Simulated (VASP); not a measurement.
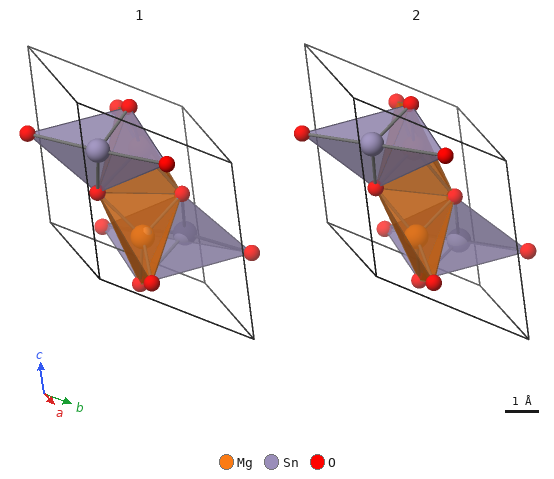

Two geometries of crystalline MgSnO2 (a generated structure, set up in P1), drawn at one scale. One is the start of a relaxation, the other its converged end. A polyhedral model of the cell of the calculation, seen slightly off an axis.

Method: Kohn-Sham DFT of a periodic cell, PBE, VASP PAW PBE potentials, recommended (VASP 6.6.1). (plane-wave cutoff 520 eV; k-point mesh 4 × 4 × 4; occupations gaussian; smearing width 0.05 eV; no spin polarisation)

Question: Which one is relaxed?

Answer: Structure 2 is the relaxed one. The run lets cell and atoms move. Over 21 geometry steps the energy falls by 74.4 meV per atom. The largest force component goes from 1.2 to 0.023 eV/Å. The pressure goes from 0.03 to −0.06 GPa. The largest move relative to the cell is that of an O atom, 0.18 Å roughly along [1 2 1]. By element the largest moves are O 0.18 Å, Sn 0.18 Å, Mg 0.10 Å. The drawn cell changes as follows: a 5.508 → 5.446 Å (−1.1 %), b 5.455 → 5.450 Å (−0.1 %), c 5.512 → 5.568 Å (+1.0 %), α 113.6° → 115.0°, β 117.2° → 115.4°, γ 88.6° → 89.1°; the volume changes by +0.2 %. Near-neighbour distances that change, for instance: O–Sn 2.472 → 2.136 Å, O–Sn 2.711 → 2.481 Å, Mg–O 2.235 → 2.068 Å, O–Sn 2.327 → 2.457 Å. Among the angles between lasting bonds that change: Mg–O–Sn 145.2° → 129.7°, O–Sn–O 86.6° → 98.3°, Mg–O–Sn 84.6° → 95.3°. The space group stays P1 (No. 1).

The PBE cell relaxation behind this (8 atoms in its input) took 7 min of wall time on one MPI rank of Intel Xeon 6975P-C (Granite Rapids). The command was `mpirun -np 1 vasp_std > vasp.out`. The host was shared with other jobs.

Follow-up:

There is a warning in the output of the VASP run above:

```
You have a (more or less) 'small supercell' and for smaller cells
it is recommended to use the reciprocal-space projection scheme!
The real-space optimization is not efficient for small cells and it
is also less accurate ...
Therefore, set LREAL=.FALSE. in the INCAR file.
```

LREAL = Auto evaluates the projectors on a real-space grid. That approximation is meant to save time in large cells, and LREAL = .FALSE. avoids its error.

The run was repeated with this line in the INCAR, all else as before:

```
LREAL = .FALSE.
```

The warning no longer appears.

|  | first run | second run |
| --- | --- | --- |
| relaxed length of the first cell vector (Å) | 5.446 | 5.447 |
| relaxed length of the second cell vector (Å) | 5.450 | 5.450 |
| relaxed length of the third cell vector (Å) | 5.568 | 5.564 |
| gap on the k mesh (eV) | 1.09 | 1.09 |

Here the values hardly move, which could only be known by checking. The table's cell vectors are those of the input file, which needn't be the axes named or drawn above.

Both runs used VASP 6.6.1, the later one in a build with local bug fixes. The second took 8.0 min on one core of an Intel Xeon 6975P-C, on a shared host.
